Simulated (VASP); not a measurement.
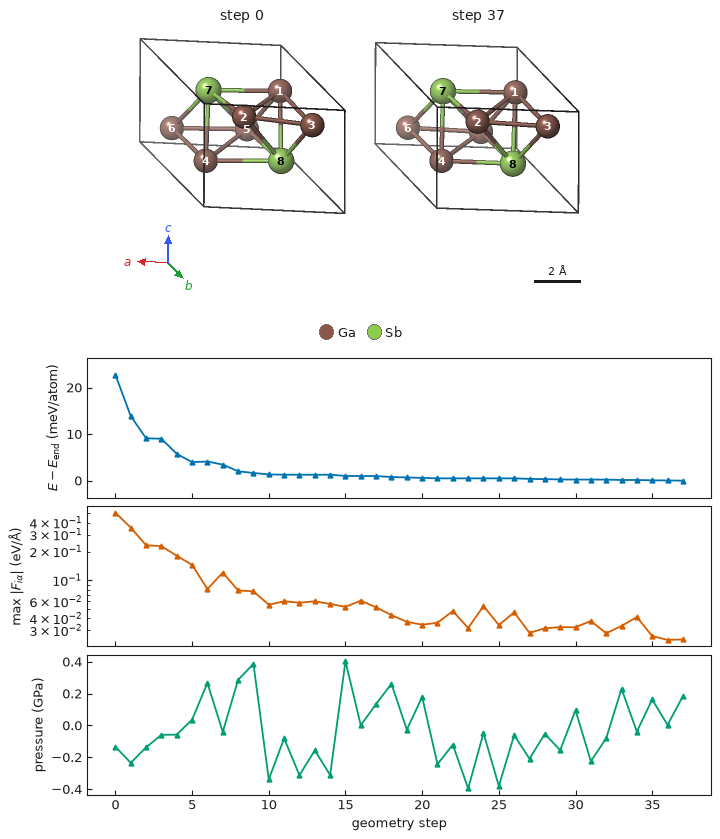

First and last geometry of a relaxation of a crystal of Ga₃Sb (a generated structure, set up in P1), with the history of the run. The picture is a ball-and-stick view of the cell of the calculation, seen from a free direction.

The run lets cell and atoms move.

Theory: VASP 6.6.1, Kohn-Sham DFT of a periodic cell, PBE, VASP PAW PBE potentials, recommended.

The input:
```
SYSTEM = Ga3Sb
PREC = Normal ; ENCUT = 520
EDIFF = 1E-5 ; ISMEAR = 0
SIGMA = 0.15 ; LREAL = Auto
LASPH = .TRUE. ; NELM = 80
ALGO = Fast ; ISIF = 3
LWAVE = .FALSE. ; LCHARG = .FALSE.
GGA = PE ; IBRION = 2
NSW = 110 ; EDIFFG = -0.03
ISYM = 0 ; KPAR = 4
```

Run as
```bash
cat potpaw_PBE.64/Ga_d/POTCAR potpaw_PBE.64/Sb/POTCAR > POTCAR
mpirun -np 4 vasp_std > vasp.out
```

Read the history and describe the run.

Answer. It converged. The energy falls by 22.8 meV per atom in 37 geometry steps. The largest force component goes from 0.51 to 0.024 eV/Å. Pressure: −0.13 GPa at the start and 0.18 GPa at the end. The largest move relative to the cell is that of Ga5, 0.16 Å roughly along [2 3 0]. Largest moves by element: Ga 0.16 Å, Sb 0.14 Å. Cell: a 6.226 → 6.254 Å (+0.4 %), b 6.335 → 6.228 Å (−1.7 %), c 5.270 → 5.154 Å (−2.2 %), α 89.8° → 90.0°, β 89.9° → 90.2°, γ 121.5° → 119.6°. Volume −1.6 %. Near-neighbour distances that change, for instance: Ga4–Ga5 2.918 → 3.206 Å, Ga5–Sb8 3.355 → 3.153 Å, Ga4–Sb8 2.896 → 3.097 Å, Ga6–Sb7 3.388 → 3.204 Å. Bond angles that change, for instance: Sb8–Ga6–Sb8 165.2° → 172.8°, Ga5–Ga6–Sb8 68.5° → 61.1°, Ga6–Ga5–Sb8 122.0° → 116.9°. The space group stays P1 (No. 1).

The PBE cell relaxation behind this (8 atoms in its input) needed 11 min (wall time) on 4 MPI ranks of Intel Xeon Platinum 8488C (Sapphire Rapids). The host was shared with other jobs.

Refining the calculation:

The output of the VASP run above holds a warning:

```
You have a (more or less) 'small supercell' and for smaller cells
it is recommended to use the reciprocal-space projection scheme!
The real-space optimization is not efficient for small cells and it
is also less accurate ...
Therefore, set LREAL=.FALSE. in the INCAR file.
```

LREAL = Auto evaluates the projectors on a real-space grid. That approximation is meant to save time in large cells, and LREAL = .FALSE. avoids its error.

The run was repeated with this line in the INCAR, all else as before:

```
LREAL = .FALSE.
```

The warning no longer appears.

|  | first run | second run |
| --- | --- | --- |
| relaxed length of the first cell vector (Å) | 6.254 | 6.253 |
| relaxed length of the second cell vector (Å) | 6.228 | 6.219 |
| relaxed length of the third cell vector (Å) | 5.154 | 5.145 |

Here the values hardly move, which could only be known by checking.

Both runs used VASP 6.6.1, the later one in a build with local bug fixes. The second took 57 min on one core of an Intel Xeon Platinum 8259CL, on a shared host.
